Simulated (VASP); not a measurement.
# TiC: geometry relaxation (part 3 of 4)

TiC (2 atoms in the cell); Kohn-Sham DFT of a periodic cell, PBE, VASP PAW PBE potentials, recommended, no spin polarisation (VASP 6.6.1); cutoff 200 eV, 16×16×16 k-mesh, Gaussian smearing of 0.1 eV. The structure derives from an entry of the Crystallography Open Database.

Geometry of the input (Å; fractional positions):
```
0.0000  2.1593  2.1593
2.1593  0.0000  2.1593
2.1593  2.1593  0.0000
Ti 0.0000  0.0000  0.0000
C  0.5000  0.5000  0.5000
```

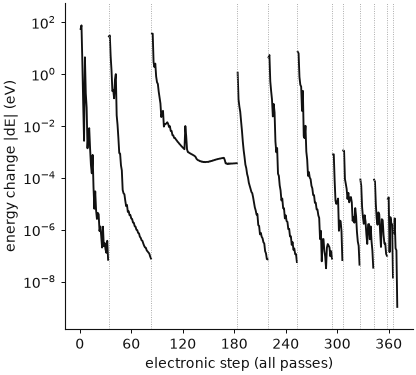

**Figure 1.** Convergence of the self-consistent field: energy change |dE| against the electronic step. Each stretch between dotted lines is the SCF of one geometry step of a relaxation. The 12 ionic steps take 5 to 100 electronic steps each. The density is held fixed in the first few steps, and dE rises again when its update begins.

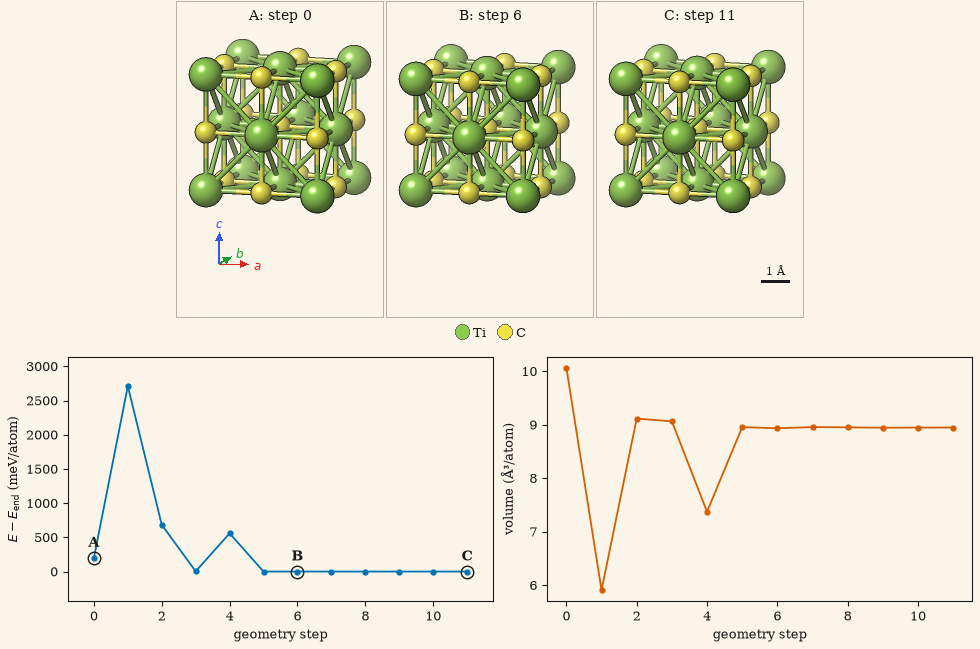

**Figure 2.** Frames of the relaxation (ball-and-stick view of the cell 4 times as large as that of the calculation, set on its symmetry axes, seen slightly off an axis) above the curves, on which the letters mark them (steps are counted from 0).

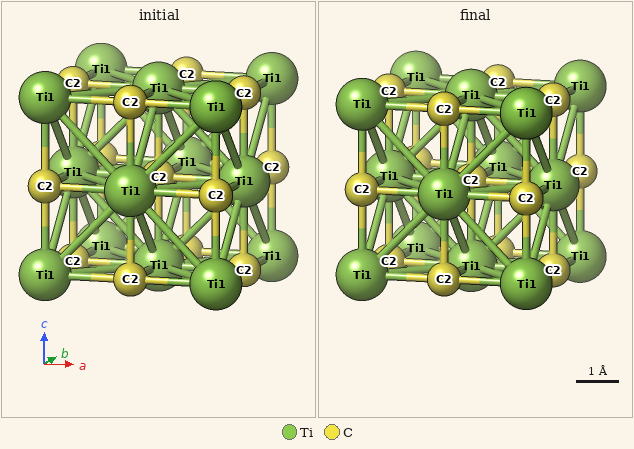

**Figure 3.** Before (left) and after (right) the relaxation, at one scale (ball-and-stick view of the cell 4 times as large as that of the calculation, set on its symmetry axes, seen slightly off an axis). After 11 geometry steps the energy has fallen by 200 meV per atom. All forces vanish by symmetry, so only the cell relaxes. No atom moves by more than 0.005 Å relative to the cell. The volume changes by −11.1 %, with a = b = c 4.319 → 4.152 Å (−3.9 %). Among the contacts that change: Ti1–Ti1 3.054 → 2.936 Å, Ti1–C2 2.159 → 2.076 Å. The space group stays Fm-3m (No. 225). (Atoms are counted from 1 in the order of the input.)

**Parts of OUTCAR**
```
SYSTEM = TiC
   PREC = Accurate
   ENCUT = 200
   EDIFF = 1E-7
   ISMEAR = 0
   LREAL = .FALSE.
   LASPH = .TRUE.
   NELM = 100
   ISIF = 3
   GGA = PE
   IBRION = 2
   NSW = 80
   EDIFFG = -0.002

 ion  position               nearest neighbor table
   1  0.000  0.000  0.000-   2 2.16   2 2.16   2 2.16   2 2.16   2 2.16   2 2.16
   2  0.500  0.500  0.500-   1 2.16   1 2.16   1 2.16   1 2.16   1 2.16   1 2.16

  LATTYP: Found a face centered cubic cell.
 ALAT       =     4.3186000000

  Lattice vectors:

 A1 = (   0.0000000000,   2.1593000000,   2.1593000000)
 A2 = (   2.1593000000,   0.0000000000,   2.1593000000)
 A3 = (   2.1593000000,   2.1593000000,   0.0000000000)

Analysis of symmetry for initial positions (statically):
=====================================================================
 Subroutine PRICEL returns:
 Original cell was already a primitive cell.

 Routine SETGRP: Setting up the symmetry group for a
 face centered cubic supercell.

 Subroutine GETGRP returns: Found 48 space group operations
 (whereof 48 operations were pure point group operations)
 out of a pool of 48 trial point group operations.

The static configuration has the point symmetry O_h .

Analysis of symmetry for dynamics (positions and initial velocities):
=====================================================================
 Subroutine PRICEL returns:
 Original cell was already a primitive cell.

 Routine SETGRP: Setting up the symmetry group for a
 face centered cubic supercell.

 Subroutine GETGRP returns: Found 48 space group operations
 (whereof 48 operations were pure point group operations)
 out of a pool of 48 trial point group operations.

The dynamic configuration has the point symmetry O_h .

 Subroutine INISYM returns: Found 48 space group operations
 (whereof 48 operations are pure point group operations),
 and found     1 'primitive' translations

----------------------------------------------------------------------------------------

                                     Primitive cell

  volume of cell :      20.1358

  direct lattice vectors                    reciprocal lattice vectors
     0.000000000  2.159300000  2.159300000    -0.231556523  0.231556523  0.231556523
     2.159300000  0.000000000  2.159300000     0.231556523 -0.231556523  0.231556523
     2.159300000  2.159300000  0.000000000     0.231556523  0.231556523 -0.231556523

  length of vectors
     3.053711345  3.053711345  3.053711345     0.401067663  0.401067663  0.401067663

  position of ions in fractional coordinates (direct lattice)
     0.000000000  0.000000000  0.000000000
     0.500000000  0.500000000  0.500000000

  ion indices of the primitive-cell ions
   primitive index   ion index
                 1           1
                 2           2

----------------------------------------------------------------------------------------

 KPOINTS: regular mesh

Automatic generation of k-mesh.
 Grid dimensions read from file:
 generate k-points for:   16   16   16

 Generating k-lattice:

  Cartesian coordinates                     Fractional coordinates (reciprocal lattice)
    -0.014472283  0.014472283  0.014472283     0.062500000  0.000000000  0.000000000
     0.014472283 -0.014472283  0.014472283     0.000000000  0.062500000  0.000000000
     0.014472283  0.014472283 -0.014472283     0.000000000  0.000000000  0.062500000

  Length of vectors
     0.025066729  0.025066729  0.025066729

  Shift w.r.t. Gamma in fractional coordinates (k-lattice)
     0.000000000  0.000000000  0.000000000

 Subroutine IBZKPT returns following result:
 ===========================================

 Found    145 irreducible k-points:

 Following reciprocal coordinates:
            Coordinates               Weight
  0.000000  0.000000  0.000000      1.000000
  0.062500  0.000000  0.000000      8.000000
  0.125000  0.000000  0.000000      8.000000
  0.187500  0.000000  0.000000      8.000000
  0.250000  0.000000  0.000000      8.000000
  0.312500  0.000000  0.000000      8.000000
  0.375000  0.000000  0.000000      8.000000
  0.437500  0.000000  0.000000      8.000000
  0.500000  0.000000  0.000000      4.000000
  0.062500  0.062500  0.000000      6.000000
  0.125000  0.062500  0.000000     24.000000
  0.187500  0.062500  0.000000     24.000000
  0.250000  0.062500  0.000000     24.000000
  0.312500  0.062500  0.000000     24.000000
  0.375000  0.062500  0.000000     24.000000
  0.437500  0.062500  0.000000     24.000000
  0.500000  0.062500  0.000000     24.000000
 -0.437500  0.062500  0.000000     24.000000
 -0.375000  0.062500  0.000000     24.000000
 -0.312500  0.062500  0.000000     24.000000
 -0.250000  0.062500  0.000000     24.000000
 -0.187500  0.062500  0.000000     24.000000
 -0.125000  0.062500  0.000000     24.000000
 -0.062500  0.062500  0.000000     12.000000
 [... further k-points ...]
   k-points           NKPTS =    145   k-points in BZ     NKDIM =    145   number of bands    NBANDS=     12
   number of dos      NEDOS =    301   number of ions     NIONS =      2
   total plane-waves  NPLWV =   2744
   dimension x,y,z NGX =    14 NGY =   14 NGZ =   14
   dimension x,y,z NGXF=    28 NGYF=   28 NGZF=   28
   ions per type =               1   1
   NGX,Y,Z   is equivalent  to a cutoff of   7.62,  7.62,  7.62 a.u.
   NGXF,Y,Z  is equivalent  to a cutoff of  15.24, 15.24, 15.24 a.u.
 SYSTEM =  TiC
   PREC   = accura    normal or accurate (medium, high low for compatibility)
   ISTART =      0    job   : 0-new  1-cont  2-samecut
   ICHARG =      2    charge: 1-file 2-atom 10-const
   ISPIN  =      1    spin polarized calculation?
   LNONCOLLINEAR =      F non collinear calculations
   LSORBIT =      F    spin-orbit coupling
   LASPH  =      T    aspherical Exc in radial PAW
   ENCUT  =  200.0 eV  14.70 Ry    3.83 a.u.   3.52  3.52  3.52*2*pi/ulx,y,z
   NELM   =    100;   NELMIN=  2; NELMDL= -5     # of ELM steps
   EDIFF  = 0.1E-06   stopping-criterion for ELM
   LREAL  =      F    real-space projection
   EDIFFG = -.2E-02   stopping-criterion for IOM
   NSW    =     80    number of steps for IOM
   IBRION =      2    ionic relax: 0-MD 1-quasi-New 2-CG
   NFREE  =      1    steps in history (QN), initial steepest desc. (CG)
   ISIF   =      3    stress and relaxation
   ISYM   =      2    0-nonsym 1-usesym 2-fastsym
   POTIM  = 0.5000    time-step for ionic-motion
   TEBEG  =    0.0;   TEEND  =   0.0 temperature during run
   PSTRESS=    0.0 pullay stress
   NELECT =      16.0000    total number of electrons
   NUPDOWN=      -1.0000    fix difference up-down
   EMIN   =  10.00;   EMAX   =-10.00  energy-range for DOS
   EFERMI =   0.00;   METHOD = LEGACY
   ISMEAR =     0;   SIGMA  =   0.10  broadening in eV -4-tet -1-fermi 0-gaus
   EFERMI_NEDOS =   21; number of points for ismear=-14 and -15
   IALGO  =     68    algorithm
   IMIX   =      4    mixing-type and parameters
     AMIX     =   0.40;   BMIX     =  1.00
     AMIX_MAG =   1.60;   BMIX_MAG =  1.00
  volume/ion in A,a.u.               =      10.07        67.94
  Fermi-wavevector in a.u.,A,eV,Ry     =   1.516323  2.865436 31.283015  2.299237
  Thomas-Fermi vector in A             =   2.625728
   LORBIT       =      0    0 simple, 1 ext, 2 COOP (PROOUT), +10 PAW based schemes
   GGA     = PE    functional components
   LHFCALC =     F    Hartree Fock is set to
   AEXX    =    0.0000 exact exchange contribution
   IVDW    =     0    specifies the selected vdW correction
   LEPSILON=     F    determine dielectric tensor
   LRPA    =     F    only Hartree local field effects (RPA)
 conjugate gradient relaxation of ions
 non-spin polarized calculation
 RMM-DIIS sequential band-by-band and
 Gauss-broadening in eV      SIGMA  =   0.10
  energy-cutoff  :      200.00
  volume of cell :       20.14
 maximum number of plane-waves:       138
   NGX =  7   NGY =  7   NGZ =  7

--------------------------------------- Ionic step        1  -------------------------------------------

 number of electron      15.9999968 magnetization

 Free energy of the ion-electron system (eV)
  ---------------------------------------------------
  ext. energy  EPLUGINS =         0.00000000
  ---------------------------------------------------
  free energy    TOTEN  =       -18.94942582 eV

  energy without entropy =      -18.94776582  energy(sigma->0) =      -18.94859582

 E-fermi :   9.7245     XC(G=0): -12.7524

 val. band max:        9.6624375564   @ k =   0.3125   0.2500   0.0000
 cond. band min:       9.7383035960   @ k =  -0.0625   0.0625   0.0000
 fundamental gap:      0.0758660396
 Fermi energy:         9.7244902250

 k-point     1 :       0.0000    0.0000    0.0000
  band No.  band energies     occupation
      1     -47.0766      2.00000
      2     -23.0963      2.00000
      3     -23.0963      2.00000
      4     -23.0963      2.00000
      5      -3.0382      2.00000
      6      10.3271      0.00000
      7      10.3271      0.00000
      8      10.3271      0.00000
      9      11.3838      0.00000
     10      11.4401      0.00000
     11      11.4401      0.00000
     12      11.4401      0.00000

 k-point     2 :       0.0625    0.0000    0.0000
  band No.  band energies     occupation
      1     -47.0617      2.00000
      2     -23.1107      2.00000
      3     -23.0975      2.00000
      4     -23.0975      2.00000
      5      -2.9194      2.00000
      6       9.9951      0.00013
      7      10.1416      0.00000
      8      10.1416      0.00000
      9      10.6848      0.00000
     10      10.6875      0.00000
     11      11.6434      0.00000
     12      12.4962      0.00000

 k-point     3 :       0.1250    0.0000    0.0000
  band No.  band energies     occupation
      1     -47.0367      2.00000
      2     -23.1681      2.00000
      3     -23.0977      2.00000
      4     -23.0977      2.00000
      5      -2.6228      2.00000
      6       9.0301      2.00000
      7       9.3934      2.00000
      8       9.3934      2.00000
      9      10.7941      0.00000
     10      10.7941      0.00000
     11      11.9408      0.00000
     12      13.7149      0.00000

 k-point     4 :       0.1875    0.0000    0.0000
  band No.  band energies     occupation
      1     -47.0349      2.00000
      2     -23.2582      2.00000
      3     -23.1068      2.00000
      4     -23.1068      2.00000
      5      -2.2456      2.00000
      6       7.9362      2.00000
      7       8.6025      2.00000
      8       8.6025      2.00000
      9      11.0790      0.00000
     10      11.0790      0.00000
     11      12.2008      0.00000
     12      14.7871      0.00000

 k-point     5 :       0.2500    0.0000    0.0000
  band No.  band energies     occupation
      1     -47.0413      2.00000
      2     -23.3612      2.00000
      3     -23.1213      2.00000
      4     -23.1213      2.00000
      5      -1.7457      2.00000
      6       6.8371      2.00000
      7       7.9159      2.00000
      8       7.9160      2.00000
      9      11.4391      0.00000
     10      11.4391      0.00000
     11      12.4975      0.00000
     12      15.6766      0.00000

 [... the levels of 18 k-points are left out ...]

 k-point    24 :      -0.0625    0.0625    0.0000
  band No.  band energies     occupation
      1     -47.0470      2.00000
      2     -23.1365      2.00000
      3     -23.1056      2.00000
      4     -23.0958      2.00000
      5      -2.7555      2.00000
      6       9.4946      1.99885
      7       9.6086      1.89866
      8       9.7383      0.84512
      9      10.4440      0.00000
     10      11.0498      0.00000
     11      12.0115      0.00000
     12      12.5957      0.00000

 [... further k-points ...]

------------------------ aborting loop because EDIFF is reached ----------------------------------------

  FORCE on cell =-STRESS in cart. coord.  units (eV):
  Direction    XX          YY          ZZ          XY          YZ          ZX
  --------------------------------------------------------------------------------------
  -------------------------------------------------------------------------------------
  Total       -6.7499228     -6.7499228     -6.7499228      0.0000000     -0.0000000     -0.0000000
  in kB     -537.0818025   -537.0818025   -537.0818025      0.0000000     -0.0000000     -0.0000000
  external PRESSURE =    -537.0818025 kB  Pullay stress =       0.0000000 kB

 VOLUME and BASIS-vectors are now :
 -----------------------------------------------------------------------------
  energy-cutoff  :      200.00
  volume of cell :       20.14
      direct lattice vectors                 reciprocal lattice vectors
     0.000000000  2.159300000  2.159300000    -0.231556523  0.231556523  0.231556523
     2.159300000  0.000000000  2.159300000     0.231556523 -0.231556523  0.231556523
     2.159300000  2.159300000  0.000000000     0.231556523  0.231556523 -0.231556523

 POSITION                                       TOTAL-FORCE (eV/Angst)
 -----------------------------------------------------------------------------------
      0.00000      0.00000      0.00000         0.000000      0.000000      0.000000
      2.15930      2.15930      2.15930         0.000000      0.000000     -0.000000
 -----------------------------------------------------------------------------------
    total drift:                               -0.000000      0.000000      0.000000

  FREE ENERGIE OF THE ION-ELECTRON SYSTEM (eV)
  ---------------------------------------------------
  free  energy   TOTEN  =       -18.9494258189 eV

  energy  without entropy=      -18.9477658190  energy(sigma->0) =      -18.94859582

--------------------------------------- Ionic step        2  -------------------------------------------

 number of electron      15.9999996 magnetization

------------------------ aborting loop because EDIFF is reached ----------------------------------------

  FORCE on cell =-STRESS in cart. coord.  units (eV):
  Direction    XX          YY          ZZ          XY          YZ          ZX
  --------------------------------------------------------------------------------------
  -------------------------------------------------------------------------------------
  Total       27.5660180     27.5660180     27.5660180      0.0000000      0.0000000     -0.0000000
  in kB     3738.1318267   3738.1318267   3738.1318267      0.0000000      0.0000000     -0.0000000
  external PRESSURE =    3738.1318267 kB  Pullay stress =       0.0000000 kB

 VOLUME and BASIS-vectors are now :
```

(Continued in part 4 of 4.)

The PBE cell relaxation behind this (2 atoms in its input) took 2.3 min of wall time on one MPI rank of Intel Xeon Platinum 8488C (Sapphire Rapids). Command: `mpirun -np 1 vasp_std > vasp.out`. The host was shared with other jobs, which can slow a run.

A second look at the settings:

A setting needs another look in the VASP run above. ENCUT = 200 eV lies below the default cutoff (ENMAX) of the C potential. An incomplete basis shows most in the stress, where it acts as a false pressure (Pulay stress), and so also in a relaxed cell. The usual choice for stresses is about 1.3 times the largest ENMAX.

So the calculation was run again with this line in the INCAR, and nothing else changed:

```
ENCUT = 520
```

|  | first run | second run |
| --- | --- | --- |
| relaxed volume per atom (Å³) | 8.95 | 10.18 |
| relaxed length of the first cell vector (Å) | 2.936 | 3.065 |

With the change the relaxed volume per atom grows by 1.23 Å³ (14 %). As far as this setting goes, the second run's values are the better ones. The other settings and the input cell are as before, and weren't tested.

Both runs used VASP 6.6.1, the later one in a build with local bug fixes that don't change this comparison. The second took 76 s on one core of an Intel Xeon 6975P-C, on a shared host.
